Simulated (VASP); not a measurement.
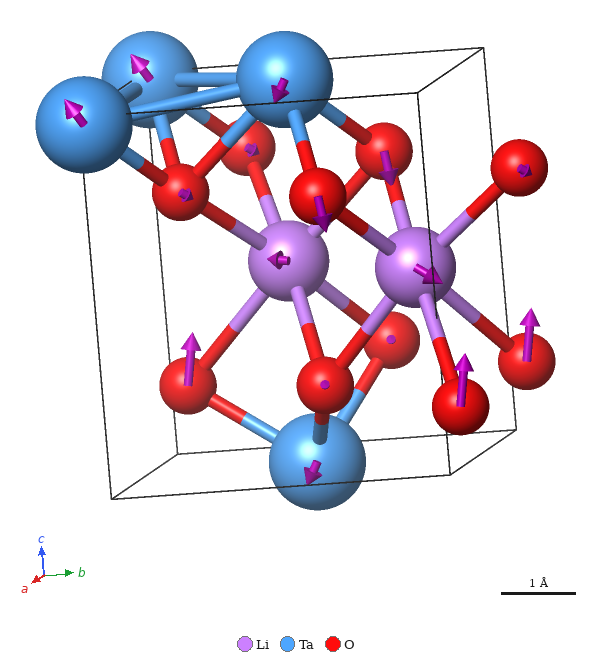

A relaxation of solid LiTaO2 (a generated structure, set up in P1). The starting structure is drawn; purple arrows show the displacements (the part carried along by the change of the cell is left out), 5 times their true length.

Style: ball-and-stick. Shown: the cell of the calculation, reduced to other axes, slightly off an axis. Lengths and directions refer to the drawn axes.

The run lets cell and atoms move.

All numbers below come from Kohn-Sham DFT of a periodic cell, PBE, VASP PAW PBE potentials, recommended in VASP.

Input
```
  PREC = Normal
  ENCUT = 520
  EDIFF = 1E-5
  ISMEAR = 0
  SIGMA = 0.05
  LREAL = Auto
  LASPH = True
  NELM = 80
  ALGO = Fast
  ISIF = 3
  LWAVE = False
  LCHARG = False
  GGA = PE
  IBRION = 2
  NSW = 110
  EDIFFG = -0.03
  ISYM = 0
  KPAR = 2
```

Command:
```bash
cat potpaw_PBE.64/Li_sv/POTCAR potpaw_PBE.64/Ta_pv/POTCAR potpaw_PBE.64/O/POTCAR > POTCAR
mpirun -np 2 vasp_std > vasp.out
```

### Describe the change and its energy.

After 15 geometry steps the energy has fallen by 62.1 meV per atom. The largest force component goes from 2.2 to 0.021 eV/Å. The pressure goes from 2.00 to 0.09 GPa. The largest move relative to the cell is that of an O atom, 0.15 Å along [−1 0 1]. By element the largest moves are O 0.15 Å, Ta 0.09 Å, Li 0.09 Å. The volume changes by −3.6 %, with a 2.957 → 2.907 Å (−1.7 %), b 4.941 → 5.032 Å (+1.8 %), c 5.830 → 5.622 Å (−3.6 %), α 81.6° → 81.8°, β 75.5° → 75.2°, γ 88.3° → 90.0°. Some distances before and after: Li–Ta 3.016 → 2.769 Å, Li–O 2.471 → 2.235 Å, Li–O 2.340 → 2.161 Å, Li–O 2.363 → 2.203 Å. Among the angles between lasting bonds that change: Li–O–Li 80.1° → 87.8°, O–Li–O 102.3° → 95.1°, O–Li–O 76.3° → 83.5°. The space group stays P1 (No. 1).

The PBE cell relaxation behind this (8 atoms in its input) took 56 min on 2 MPI ranks of Intel Xeon Platinum 8488C (Sapphire Rapids). The host was shared, so the time is rough.

Checking the settings:

The output of the VASP run above holds a warning:

```
You have a (more or less) 'small supercell' and for smaller cells
it is recommended to use the reciprocal-space projection scheme!
The real-space optimization is not efficient for small cells and it
is also less accurate ...
Therefore, set LREAL=.FALSE. in the INCAR file.
```

LREAL = Auto evaluates the projectors on a real-space grid. That approximation is meant to save time in large cells, and LREAL = .FALSE. avoids its error.

The run was repeated with this line in the INCAR, all else as before:

```
LREAL = .FALSE.
```

The warning no longer appears.

|  | first run | second run |
| --- | --- | --- |
| relaxed length of the third cell vector (Å) | 5.622 | 5.621 |

Here the values hardly move, which could only be known by checking. The table's cell vectors are those of the input file, which needn't be the axes named or drawn above.

Both runs used VASP 6.6.1, the later one in a build with local bug fixes. The second took 63 min on one core of an Intel Xeon 6975P-C, on a shared host.
